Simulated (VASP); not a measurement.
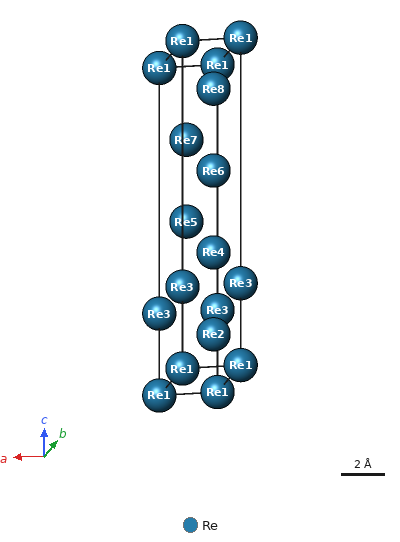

Fig. 1: The input geometry (spheres-only view of the cell of the calculation, seen at an oblique angle; atoms are numbered from 1 in the order of the input). An atom can appear more than once, as a periodic image.

## Run report: Re, geometry relaxation (part 1 of 4)

The run: geometry relaxation of Re (interface cell, 8 atoms in the cell). Method and program: Kohn-Sham DFT of a periodic cell, LDA, VASP PAW LDA potentials, recommended, no spin polarisation (VASP 6.6.1).

INCAR:
```
PREC = Accurate
ENCUT = 520
EDIFF = 1E-7
ISMEAR = 1
SIGMA = 0.1
LREAL = False
LASPH = True
NELM = 120
ALGO = Normal
ISIF = 3
LWAVE = False
LCHARG = False
IBRION = 2
NSW = 90
EDIFFG = -0.01
LATTICE_CONSTRAINTS = .FALSE. .FALSE. .TRUE.
KPAR = 2
```

KPOINTS:
```
Automatic mesh
0
Gamma
  19 19 5
```

POSCAR:
```
Re
1.0
    2.7416449600      0.0000000000      0.0000000000
   -1.3708224800      2.3743341700      0.0000000000
    0.0000000000      0.0000000000     17.6816232700
Re
8
Direct
    0.0000000000      0.0000000000      0.0000000000
    0.3333330000      0.6666670000      0.1250000000
    0.0000000000      0.0000000000      0.2500000000
    0.3333330000      0.6666670000      0.3750000000
    0.6666670000      0.3333330000      0.5000000000
    0.3333330000      0.6666670000      0.6250000000
    0.6666670000      0.3333330000      0.7500000000
    0.3333330000      0.6666670000      0.8750000000
```

Launch command:
```bash
cat potpaw_LDA.64/Re/POTCAR > POTCAR
mpirun -np 2 vasp_std > vasp.out
```

OSZICAR:
```
N       E                     dE             d eps       ncg     rms          rms(c)
DAV:   1     0.850913170325E+03    0.85091E+03   -0.20520E+04  9088   0.176E+03
DAV:   2    -0.782023818646E+01   -0.85873E+03   -0.83439E+03 10595   0.123E+03
DAV:   3    -0.960103104241E+02   -0.88190E+02   -0.85310E+02 12263   0.391E+02
DAV:   4    -0.113275941077E+03   -0.17266E+02   -0.16544E+02 14908   0.126E+02
DAV:   5    -0.115188218511E+03   -0.19123E+01   -0.18338E+01 14288   0.315E+01    0.882E+01
DAV:   6    -0.111233335876E+03    0.39549E+01   -0.86258E+00 13976   0.275E+01    0.382E+01
DAV:   7    -0.110140898101E+03    0.10924E+01   -0.60753E+00 14616   0.248E+01    0.558E+00
DAV:   8    -0.110028309798E+03    0.11259E+00   -0.17183E+00 14264   0.146E+01    0.103E+00
DAV:   9    -0.110071680781E+03   -0.43371E-01   -0.72402E-01 15216   0.562E+00    0.140E+00
DAV:  10    -0.110055208149E+03    0.16473E-01   -0.28935E-01 14751   0.542E+00    0.725E-01
DAV:  11    -0.110064080791E+03   -0.88726E-02   -0.89732E-02 14760   0.122E+00    0.465E-01
DAV:  12    -0.110068449711E+03   -0.43689E-02   -0.51451E-02 14286   0.637E-01    0.324E-01
DAV:  13    -0.110072171434E+03   -0.37217E-02   -0.35928E-02 14928   0.394E-01    0.146E-01
DAV:  14    -0.110074654136E+03   -0.24827E-02   -0.24971E-02 15096   0.279E-01    0.139E-01
DAV:  15    -0.110076388346E+03   -0.17342E-02   -0.17551E-02 15824   0.193E-01    0.834E-02
DAV:  16    -0.110077690426E+03   -0.13021E-02   -0.12933E-02 15824   0.135E-01    0.704E-02
DAV:  17    -0.110078740415E+03   -0.10500E-02   -0.10446E-02 15816   0.133E-01    0.229E-02
DAV:  18    -0.110079595471E+03   -0.85506E-03   -0.84303E-03 15696   0.778E-02    0.124E-02
DAV:  19    -0.110080286034E+03   -0.69056E-03   -0.67981E-03 13088   0.596E-02    0.555E-03
DAV:  20    -0.110080863496E+03   -0.57746E-03   -0.56968E-03  9600   0.458E-02    0.496E-03
DAV:  21    -0.110081359791E+03   -0.49630E-03   -0.48883E-03  8120   0.383E-02    0.883E-03
DAV:  22    -0.110081784213E+03   -0.42442E-03   -0.41986E-03  7632   0.364E-02    0.830E-03
DAV:  23    -0.110082154387E+03   -0.37017E-03   -0.36522E-03  7448   0.312E-02    0.103E-02
DAV:  24    -0.110082475306E+03   -0.32092E-03   -0.31731E-03  7272   0.229E-02    0.104E-02
DAV:  25    -0.110082746199E+03   -0.27089E-03   -0.26794E-03  7056   0.264E-02    0.119E-02
DAV:  26    -0.110082976177E+03   -0.22998E-03   -0.22889E-03  7056   0.276E-02    0.123E-02
DAV:  27    -0.110083170598E+03   -0.19442E-03   -0.19314E-03  7640   0.169E-02    0.138E-02
DAV:  28    -0.110083337360E+03   -0.16676E-03   -0.16466E-03  6912   0.200E-02    0.143E-02
DAV:  29    -0.110083482022E+03   -0.14466E-03   -0.14314E-03  6768   0.125E-02    0.167E-02
DAV:  30    -0.110083607798E+03   -0.12578E-03   -0.12426E-03  6768   0.155E-02    0.194E-02
DAV:  31    -0.110083716090E+03   -0.10829E-03   -0.10721E-03  6744   0.935E-03    0.193E-02
DAV:  32    -0.110083811579E+03   -0.95490E-04   -0.94712E-04  6696   0.113E-02    0.195E-02
DAV:  33    -0.110083896953E+03   -0.85374E-04   -0.84829E-04  6600   0.911E-03    0.190E-02
DAV:  34    -0.110083970298E+03   -0.73345E-04   -0.73180E-04  6504   0.993E-03    0.182E-02
DAV:  35    -0.110084034556E+03   -0.64258E-04   -0.63826E-04  6432   0.776E-03    0.201E-02
DAV:  36    -0.110084092039E+03   -0.57483E-04   -0.57110E-04  6408   0.858E-03    0.166E-02
DAV:  37    -0.110084143141E+03   -0.51103E-04   -0.51000E-04  6336   0.734E-03    0.163E-02
DAV:  38    -0.110084189031E+03   -0.45889E-04   -0.45837E-04  6336   0.991E-03    0.155E-02
DAV:  39    -0.110084229283E+03   -0.40252E-04   -0.41233E-04  8424   0.113E-02    0.115E-02
DAV:  40    -0.110084266859E+03   -0.37576E-04   -0.37086E-04  6408   0.114E-02    0.149E-02
DAV:  41    -0.110084300708E+03   -0.33849E-04   -0.33697E-04  6192   0.717E-03    0.124E-02
DAV:  42    -0.110084331725E+03   -0.31017E-04   -0.30583E-04  6168   0.961E-03    0.152E-02
DAV:  43    -0.110084359584E+03   -0.27859E-04   -0.27646E-04  6120   0.493E-03    0.145E-02
DAV:  44    -0.110084384692E+03   -0.25108E-04   -0.24924E-04  6048   0.740E-03    0.162E-02
DAV:  45    -0.110084407354E+03   -0.22662E-04   -0.22552E-04  6048   0.420E-03    0.161E-02
DAV:  46    -0.110084428218E+03   -0.20864E-04   -0.20733E-04  6024   0.577E-03    0.172E-02
DAV:  47    -0.110084447279E+03   -0.19062E-04   -0.18947E-04  6000   0.378E-03    0.172E-02
DAV:  48    -0.110084464699E+03   -0.17420E-04   -0.17320E-04  5976   0.473E-03    0.177E-02
DAV:  49    -0.110084480644E+03   -0.15945E-04   -0.15864E-04  5928   0.331E-03    0.173E-02
DAV:  50    -0.110084495134E+03   -0.14490E-04   -0.14432E-04  5880   0.399E-03    0.178E-02
DAV:  51    -0.110084508345E+03   -0.13211E-04   -0.13162E-04  5880   0.281E-03    0.168E-02
DAV:  52    -0.110084520319E+03   -0.11974E-04   -0.11957E-04  5856   0.329E-03    0.175E-02
DAV:  53    -0.110084531509E+03   -0.11190E-04   -0.11057E-04  5808   0.244E-03    0.173E-02
DAV:  54    -0.110084541742E+03   -0.10234E-04   -0.10257E-04  5784   0.300E-03    0.171E-02
DAV:  55    -0.110084550927E+03   -0.91847E-05   -0.91808E-05  5752   0.220E-03    0.170E-02
DAV:  56    -0.110084559239E+03   -0.83114E-05   -0.84112E-05  5688   0.295E-03    0.167E-02
DAV:  57    -0.110084567074E+03   -0.78351E-05   -0.77375E-05  5664   0.262E-03    0.164E-02
DAV:  58    -0.110084573992E+03   -0.69182E-05   -0.69239E-05  5616   0.213E-03    0.165E-02
DAV:  59    -0.110084580279E+03   -0.62867E-05   -0.62628E-05  5544   0.210E-03    0.166E-02
DAV:  60    -0.110084586036E+03   -0.57571E-05   -0.57397E-05  5544   0.183E-03    0.165E-02
DAV:  61    -0.110084591683E+03   -0.56472E-05   -0.54384E-05  5472   0.324E-03    0.172E-02
DAV:  62    -0.110084596678E+03   -0.49952E-05   -0.49633E-05  5472   0.191E-03    0.168E-02
DAV:  63    -0.110084601240E+03   -0.45622E-05   -0.45261E-05  5445   0.176E-03    0.168E-02
DAV:  64    -0.110084605434E+03   -0.41936E-05   -0.41871E-05  5421   0.163E-03    0.169E-02
DAV:  65    -0.110084609303E+03   -0.38691E-05   -0.38496E-05  5397   0.145E-03    0.169E-02
DAV:  66    -0.110084612710E+03   -0.34074E-05   -0.35492E-05  5397   0.754E-03    0.295E-02
DAV:  67    -0.110084615808E+03   -0.30974E-05   -0.32703E-05  5370   0.539E-03    0.273E-02
DAV:  68    -0.110084619403E+03   -0.35954E-05   -0.32701E-05  5274   0.725E-03    0.305E-02
DAV:  69    -0.110084622278E+03   -0.28746E-05   -0.30809E-05  5274   0.459E-03    0.271E-02
DAV:  70    -0.110084624943E+03   -0.26651E-05   -0.26148E-05  5271   0.392E-03    0.282E-02
DAV:  71    -0.110084626108E+03   -0.11656E-05   -0.26208E-05  5321   0.109E-02    0.310E-02
DAV:  72    -0.110084628206E+03   -0.20973E-05   -0.24830E-05  8360   0.557E-03    0.373E-02
DAV:  73    -0.110084630095E+03   -0.18896E-05   -0.24716E-05  5991   0.857E-03    0.385E-02
DAV:  74    -0.110084632116E+03   -0.20207E-05   -0.24723E-05 10564   0.595E-03    0.410E-02
DAV:  75    -0.110084634025E+03   -0.19092E-05   -0.18803E-05  5836   0.639E-03    0.405E-02
DAV:  76    -0.110084636969E+03   -0.29436E-05   -0.33951E-05 15392   0.226E-02    0.210E-02
DAV:  77    -0.110084639408E+03   -0.24392E-05   -0.26500E-05  6941   0.816E-03    0.208E-02
DAV:  78    -0.110084640727E+03   -0.13194E-05   -0.16452E-05  5900   0.851E-03    0.184E-02
DAV:  79    -0.110084642161E+03   -0.14337E-05   -0.15473E-05  5508   0.486E-03    0.195E-02
DAV:  80    -0.110084643432E+03   -0.12705E-05   -0.13907E-05  5187   0.702E-03    0.127E-02
DAV:  81    -0.110084644675E+03   -0.12432E-05   -0.12957E-05  5160   0.537E-03    0.170E-02
DAV:  82    -0.110084645984E+03   -0.13096E-05   -0.13275E-05  5160   0.430E-03    0.140E-02
DAV:  83    -0.110084647314E+03   -0.13294E-05   -0.13326E-05  5160   0.575E-03    0.167E-02
DAV:  84    -0.110084648689E+03   -0.13749E-05   -0.13494E-05  5280   0.282E-03    0.172E-02
DAV:  85    -0.110084649874E+03   -0.11851E-05   -0.11814E-05  5192   0.595E-03    0.165E-02
DAV:  86    -0.110084650869E+03   -0.99508E-06   -0.98636E-06  5112   0.186E-03    0.174E-02
DAV:  87    -0.110084651805E+03   -0.93590E-06   -0.93857E-06  5112   0.435E-03    0.161E-02
DAV:  88    -0.110084652698E+03   -0.89356E-06   -0.88104E-06  5064   0.163E-03    0.190E-02
DAV:  89    -0.110084653642E+03   -0.94404E-06   -0.92490E-06  5056   0.373E-03    0.222E-02
DAV:  90    -0.110084654528E+03   -0.88581E-06   -0.84395E-06  4968   0.191E-03    0.243E-02
DAV:  91    -0.110084655398E+03   -0.86986E-06   -0.88542E-06  4968   0.243E-03    0.214E-02
DAV:  92    -0.110084656436E+03   -0.10381E-05   -0.97375E-06  4941   0.381E-03    0.196E-02
DAV:  93    -0.110084657685E+03   -0.12488E-05   -0.12027E-05  4962   0.207E-03    0.159E-02
DAV:  94    -0.110084658597E+03   -0.91192E-06   -0.95342E-06  4927   0.350E-03    0.178E-02
DAV:  95    -0.110084659331E+03   -0.73466E-06   -0.72712E-06  4839   0.163E-03    0.162E-02
DAV:  96    -0.110084660012E+03   -0.68071E-06   -0.76176E-06  4887   0.348E-03    0.132E-02
DAV:  97    -0.110084660551E+03   -0.53932E-06   -0.56871E-06  4812   0.385E-03    0.153E-02
DAV:  98    -0.110084661090E+03   -0.53806E-06   -0.53762E-06  4788   0.283E-03    0.137E-02
DAV:  99    -0.110084661673E+03   -0.58306E-06   -0.59171E-06  4788   0.314E-03    0.155E-02
DAV: 100    -0.110084662222E+03   -0.54976E-06   -0.54196E-06  4764   0.185E-03    0.141E-02
DAV: 101    -0.110084662631E+03   -0.40855E-06   -0.70240E-06  4764   0.717E-03    0.177E-02
DAV: 102    -0.110084663337E+03   -0.70582E-06   -0.73769E-06  4812   0.413E-03    0.157E-02
DAV: 103    -0.110084663956E+03   -0.61895E-06   -0.64366E-06  4822   0.547E-03    0.186E-02
DAV: 104    -0.110084664483E+03   -0.52771E-06   -0.52718E-06  4763   0.303E-03    0.164E-02
DAV: 105    -0.110084664971E+03   -0.48724E-06   -0.50123E-06  4755   0.394E-03    0.173E-02
DAV: 106    -0.110084665763E+03   -0.79235E-06   -0.87654E-06  8718   0.104E-02    0.238E-02
DAV: 107    -0.110084666400E+03   -0.63666E-06   -0.76461E-06  5419   0.105E-02    0.254E-02
DAV: 108    -0.110084666908E+03   -0.50858E-06   -0.53043E-06  4902   0.405E-03    0.184E-02
DAV: 109    -0.110084667318E+03   -0.41014E-06   -0.46238E-06  4800   0.731E-03    0.185E-02
DAV: 110    -0.110084667751E+03   -0.43301E-06   -0.44980E-06  5062   0.293E-03    0.153E-02
DAV: 111    -0.110084668165E+03   -0.41384E-06   -0.41689E-06  4749   0.615E-03    0.153E-02
DAV: 112    -0.110084668550E+03   -0.38443E-06   -0.38613E-06  4737   0.203E-03    0.133E-02
DAV: 113    -0.110084668942E+03   -0.39281E-06   -0.39438E-06  4734   0.393E-03    0.124E-02
DAV: 114    -0.110084669302E+03   -0.35943E-06   -0.35977E-06  4686   0.200E-03    0.978E-03
DAV: 115    -0.110084669648E+03   -0.34623E-06   -0.34605E-06  4662   0.277E-03    0.774E-03
DAV: 116    -0.110084670031E+03   -0.38264E-06   -0.38129E-06  4662   0.210E-03    0.565E-03
DAV: 117    -0.110084670406E+03   -0.37493E-06   -0.37441E-06  4662   0.180E-03    0.374E-03
DAV: 118    -0.110084670813E+03   -0.40779E-06   -0.40769E-06  4638   0.200E-03    0.276E-03
DAV: 119    -0.110084671204E+03   -0.39096E-06   -0.39008E-06  4638   0.132E-03    0.188E-03
DAV: 120    -0.110084671570E+03   -0.36571E-06   -0.36521E-06  4635   0.172E-03
   1 F= -.11008467E+03 E0= -.11008442E+03  d E =-.110085E+03
       N       E                     dE             d eps       ncg     rms          rms(c)
DAV:   1    -0.110085115078E+03   -0.44387E-03   -0.95412E-02 11899   0.371E+00    0.712E-01
DAV:   2    -0.110084529822E+03    0.58526E-03   -0.29394E-03 13473   0.833E-01    0.354E-01
DAV:   3    -0.110084588681E+03   -0.58859E-04   -0.41628E-03 15123   0.728E-01    0.142E-01
DAV:   4    -0.110084421303E+03    0.16738E-03   -0.62743E-03 15432   0.867E-01    0.101E-01
DAV:   5    -0.110084247689E+03    0.17361E-03   -0.11470E-03 14761   0.394E-01    0.405E-02
DAV:   6    -0.110084258901E+03   -0.11212E-04   -0.17958E-04 15192   0.976E-02    0.443E-02
DAV:   7    -0.110084262447E+03   -0.35456E-05   -0.24472E-05 13932   0.381E-02    0.156E-02
DAV:   8    -0.110084262450E+03   -0.35870E-08   -0.10405E-05 13944   0.186E-02    0.999E-03
DAV:   9    -0.110084263117E+03   -0.66706E-06   -0.69294E-06  9048   0.984E-03    0.202E-03
DAV:  10    -0.110084263650E+03   -0.53281E-06   -0.58417E-06  7203   0.981E-03    0.462E-03
DAV:  11    -0.110084264183E+03   -0.53305E-06   -0.54003E-06  6711   0.679E-03    0.192E-03
DAV:  12    -0.110084264695E+03   -0.51128E-06   -0.51091E-06  6475   0.482E-03    0.333E-03
DAV:  13    -0.110084265187E+03   -0.49246E-06   -0.49125E-06  6199   0.406E-03    0.171E-03
DAV:  14    -0.110084265646E+03   -0.45906E-06   -0.45799E-06  5988   0.398E-03    0.177E-03
DAV:  15    -0.110084266091E+03   -0.44517E-06   -0.44574E-06  5884   0.296E-03    0.134E-03
DAV:  16    -0.110084266525E+03   -0.43356E-06   -0.43359E-06  5745   0.272E-03    0.112E-03
DAV:  17    -0.110084266942E+03   -0.41748E-06   -0.41888E-06  5601   0.244E-03    0.106E-03
DAV:  18    -0.110084267351E+03   -0.40851E-06   -0.40725E-06  5331   0.161E-03    0.589E-04
DAV:  19    -0.110084267740E+03   -0.38928E-06   -0.38991E-06  5283   0.218E-03    0.831E-04
DAV:  20    -0.110084268113E+03   -0.37317E-06   -0.37224E-06  5181   0.125E-03    0.421E-04
DAV:  21    -0.110084268480E+03   -0.36710E-06   -0.36734E-06  5077   0.169E-03    0.754E-04
DAV:  22    -0.110084268839E+03   -0.35853E-06   -0.35832E-06  5013   0.111E-03    0.247E-04
DAV:  23    -0.110084269191E+03   -0.35201E-06   -0.35193E-06  4986   0.127E-03    0.680E-04
DAV:  24    -0.110084269535E+03   -0.34373E-06   -0.34266E-06  4938   0.109E-03    0.217E-04
DAV:  25    -0.110084269864E+03   -0.32976E-06   -0.33027E-06  4913   0.994E-04    0.556E-04
DAV:  26    -0.110084270195E+03   -0.33020E-06   -0.33015E-06  4884   0.988E-04    0.218E-04
DAV:  27    -0.110084270519E+03   -0.32480E-06   -0.32380E-06  4881   0.847E-04    0.394E-04
DAV:  28    -0.110084270833E+03   -0.31322E-06   -0.31210E-06  4851   0.870E-04    0.185E-04
DAV:  29    -0.110084271124E+03   -0.29143E-06   -0.29254E-06  4819   0.807E-04    0.388E-04
DAV:  30    -0.110084271406E+03   -0.28221E-06   -0.28113E-06  4770   0.672E-04    0.189E-04
DAV:  31    -0.110084271676E+03   -0.26929E-06   -0.26911E-06  4743   0.660E-04    0.338E-04
DAV:  32    -0.110084271935E+03   -0.25903E-06   -0.25974E-06  4692   0.589E-04    0.170E-04
DAV:  33    -0.110084272197E+03   -0.26270E-06   -0.26164E-06  4692   0.593E-04    0.310E-04
DAV:  34    -0.110084272451E+03   -0.25392E-06   -0.25448E-06  4662   0.541E-04    0.191E-04
DAV:  35    -0.110084272701E+03   -0.24955E-06   -0.24803E-06  4662   0.533E-04    0.319E-04
DAV:  36    -0.110084272938E+03   -0.23779E-06   -0.23845E-06  4659   0.501E-04    0.216E-04
DAV:  37    -0.110084273170E+03   -0.23190E-06   -0.23121E-06  4659   0.466E-04    0.287E-04
DAV:  38    -0.110084273395E+03   -0.22428E-06   -0.22442E-06  4632   0.451E-04    0.227E-04
DAV:  39    -0.110084273617E+03   -0.22245E-06   -0.22242E-06  4632   0.431E-04    0.283E-04
DAV:  40    -0.110084273835E+03   -0.21743E-06   -0.21774E-06  4581   0.390E-04    0.237E-04
DAV:  41    -0.110084274048E+03   -0.21362E-06   -0.21336E-06  4557   0.396E-04    0.284E-04
DAV:  42    -0.110084274260E+03   -0.21211E-06   -0.21103E-06  4530   0.371E-04    0.248E-04
DAV:  43    -0.110084274467E+03   -0.20680E-06   -0.20686E-06  4506   0.373E-04    0.292E-04
DAV:  44    -0.110084274668E+03   -0.20125E-06   -0.20204E-06  4500   0.330E-04    0.264E-04
DAV:  45    -0.110084274866E+03   -0.19806E-06   -0.19796E-06  4500   0.348E-04    0.294E-04
DAV:  46    -0.110084275063E+03   -0.19652E-06   -0.19560E-06  4476   0.297E-04    0.278E-04
DAV:  47    -0.110084275251E+03   -0.18851E-06   -0.18820E-06  4476   0.453E-04    0.339E-04
DAV:  48    -0.110084275441E+03   -0.19000E-06   -0.18968E-06  4476   0.259E-04    0.305E-04
DAV:  49    -0.110084275624E+03   -0.18304E-06   -0.18259E-06  4452   0.397E-04    0.356E-04
DAV:  50    -0.110084275804E+03   -0.17936E-06   -0.17937E-06  4446   0.235E-04    0.311E-04
DAV:  51    -0.110084275981E+03   -0.17752E-06   -0.17871E-06  4446   0.331E-04    0.375E-04
DAV:  52    -0.110084276161E+03   -0.17969E-06   -0.17890E-06  4419   0.226E-04    0.341E-04
DAV:  53    -0.110084276329E+03   -0.16805E-06   -0.16792E-06  4419   0.312E-04    0.375E-04
DAV:  54    -0.110084276489E+03   -0.15991E-06   -0.16002E-06  4419   0.195E-04    0.375E-04
DAV:  55    -0.110084276656E+03   -0.16660E-06   -0.16723E-06  4395   0.300E-04    0.392E-04
DAV:  56    -0.110084276814E+03   -0.15863E-06   -0.15773E-06  4395   0.203E-04    0.383E-04
DAV:  57    -0.110084276963E+03   -0.14863E-06   -0.14850E-06  4395   0.268E-04    0.410E-04
DAV:  58    -0.110084277127E+03   -0.16426E-06   -0.16458E-06  4389   0.194E-04    0.382E-04
DAV:  59    -0.110084277288E+03   -0.16093E-06   -0.16138E-06  4386   0.236E-04    0.376E-04
DAV:  60    -0.110084277444E+03   -0.15570E-06   -0.15543E-06  4359   0.261E-04    0.361E-04
DAV:  61    -0.110084277596E+03   -0.15263E-06   -0.15282E-06  4359   0.220E-04    0.381E-04
DAV:  62    -0.110084277738E+03   -0.14156E-06   -0.14228E-06  4353   0.290E-04    0.372E-04
DAV:  63    -0.110084277869E+03   -0.13079E-06   -0.13064E-06  4353   0.190E-04    0.380E-04
DAV:  64    -0.110084278007E+03   -0.13856E-06   -0.13740E-06  4350   0.232E-04    0.386E-04
DAV:  65    -0.110084278141E+03   -0.13417E-06   -0.13542E-06  4350   0.197E-04    0.405E-04
DAV:  66    -0.110084278276E+03   -0.13405E-06   -0.13392E-06  4326   0.224E-04    0.448E-04
DAV:  67    -0.110084278410E+03   -0.13463E-06   -0.13397E-06  4326   0.230E-04    0.403E-04
DAV:  68    -0.110084278538E+03   -0.12785E-06   -0.12805E-06  4323   0.184E-04    0.444E-04
DAV:  69    -0.110084278655E+03   -0.11683E-06   -0.11694E-06  4323   0.181E-04    0.425E-04
DAV:  70    -0.110084278769E+03   -0.11389E-06   -0.11445E-06  4320   0.192E-04    0.463E-04
DAV:  71    -0.110084278883E+03   -0.11453E-06   -0.11299E-06  4320   0.170E-04    0.442E-04
DAV:  72    -0.110084278993E+03   -0.11026E-06   -0.11153E-06  4317   0.184E-04    0.450E-04
DAV:  73    -0.110084279101E+03   -0.10783E-06   -0.10801E-06  4317   0.163E-04    0.434E-04
DAV:  74    -0.110084279208E+03   -0.10714E-06   -0.10583E-06  4314   0.168E-04    0.453E-04
DAV:  75    -0.110084279315E+03   -0.10684E-06   -0.10705E-06  4314   0.165E-04    0.453E-04
DAV:  76    -0.110084279417E+03   -0.10160E-06   -0.10178E-06  4314   0.165E-04    0.472E-04
DAV:  77    -0.110084279515E+03   -0.97973E-07   -0.97861E-07  4314   0.154E-04
```

Run time: the LDA cell relaxation behind this (8 atoms in its input) needed 25 min on 2 MPI ranks of Intel Xeon 6975P-C (Granite Rapids). The host was shared with other jobs.

A closer look at the VASP input:

The output of the VASP run above holds a warning:

```
Your highest band is occupied at some k-points! Unless you are
performing a calculation for an insulator or semiconductor, without
unoccupied bands, you have included TOO FEW BANDS!! Please increase
the parameter NBANDS in file INCAR to ensure that the highest band
is unoccupied at all k-points. It is always recommended to include
a few unoccupied bands to accelerate the convergence of
molecular-dynamics runs (even for insulators or semiconductors),
since the presence of unoccupied bands improves wavefunction
prediction and helps to suppress 'band-crossings'.
```

With 33 bands the highest one wasn't always empty. A run without an empty band can't tell whether further states should be occupied, and if they should, its results are off.

So the calculation was run again with this line in the INCAR, and nothing else changed:

```
NBANDS = 47
```

The warning no longer appears.

|  | first run | second run |
| --- | --- | --- |
| energy per atom, σ → 0 (eV) | -13.7606 | -13.7608 |

Here the values hardly move, which could only be known by checking. Both runs hold part of the cell fixed (LATTICE_CONSTRAINTS).

Both runs used VASP 6.6.1, the later one in a build with local bug fixes that don't change this comparison. The second took 37 min on one core of an Intel Xeon Platinum 8375C, on a shared host.
